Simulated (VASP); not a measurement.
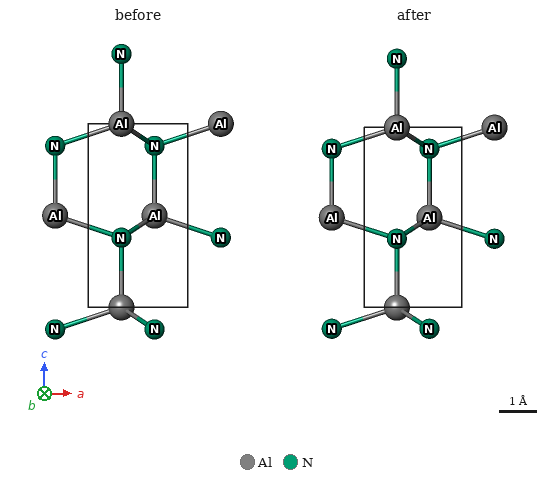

The structure of a crystal of AlN (set up in P6_3mc) before (left) and after (right) a relaxation, at one scale.

The picture is a ball-and-stick view of the cell of the calculation, seen along the b axis.

The run lets cell and atoms move.

The calculation used Kohn-Sham DFT of a periodic cell, LDA, VASP PAW LDA potentials, recommended in VASP 6.6.1.

Input
```
ALGO     = Fast           # electronic algorithm
EDIFF    = 1E-7           # SCF threshold, eV
EDIFFG   = -0.002         # ionic threshold
ENCUT    = 350            # plane-wave cutoff, eV
IBRION   = 2              # ionic algorithm
ISIF     = 3              # what is computed and relaxed
ISMEAR   = 0              # smearing method
KPAR     = 4            
LASPH    = True           # aspherical terms in the spheres
LCHARG   = False          # write CHGCAR
LREAL    = False          # projectors in reciprocal space
LWAVE    = False          # write WAVECAR
NELM     = 80             # most SCF steps
NSW      = 80             # ionic steps
PREC     = Accurate       # precision mode
SIGMA    = 0.02           # smearing width, eV
```

Launched with:
```bash
cat potpaw_LDA.64/Al/POTCAR potpaw_LDA.64/N/POTCAR > POTCAR
mpirun -np 4 vasp_std > vasp.out
```

Summarise the run.

Answer. The largest moves relative to the cell, 0.007 Å, are those of Al and N atoms. Largest moves by element: Al 0.007 Å, N 0.007 Å. Cell: a = b 3.113 → 3.058 Å (−1.8 %), c 4.981 → 4.884 Å (−1.9 %). Volume −5.4 %. Near-neighbour distances that change, for instance: Al–N 1.894 → 1.856 Å. The space group stays P6_3mc (No. 186). Over 7 geometry steps the energy falls by 24.9 meV per atom. The largest force component goes from 0.12 to 0.0012 eV/Å. Pressure: −13.52 GPa at the start and −0.01 GPa at the end. At step 1 the optimiser overshot: the energy rose above the start, and later steps came back.

The LDA cell relaxation behind this (4 atoms in its input) needed 9.5 s of wall time on 4 MPI ranks of Intel Xeon Platinum 8375C (Ice Lake). The host was shared with other jobs.

Refining the calculation:

A setting needs another look in the VASP run above. ENCUT = 350 eV lies below the default cutoff (ENMAX) of the N potential. An incomplete basis shows most in the stress, where it acts as a false pressure (Pulay stress), and so also in a relaxed cell. The usual choice for stresses is about 1.3 times the largest ENMAX.

The run was repeated with this line in the INCAR, and nothing else changed:

```
ENCUT = 520
```

|  | first run | second run |
| --- | --- | --- |
| relaxed volume per atom (Å³) | 9.89 | 10.24 |
| relaxed length of the first cell vector (Å) | 3.058 | 3.092 |
| relaxed length of the third cell vector (Å) | 4.884 | 4.948 |
| gap on the k mesh (eV) | 4.68 | 4.40 |

With the change the relaxed volume per atom grows by 0.35 Å³ (3.5 %) and the gap falls by 0.28 eV. As far as this setting goes, the second run's values are the better ones. The other settings and the input cell are as before, and weren't tested.

Both runs used VASP 6.6.1, the later one in a build with local bug fixes that don't change this comparison. The second took 42 s on one core of an Intel Xeon Platinum 8375C, on a shared host.
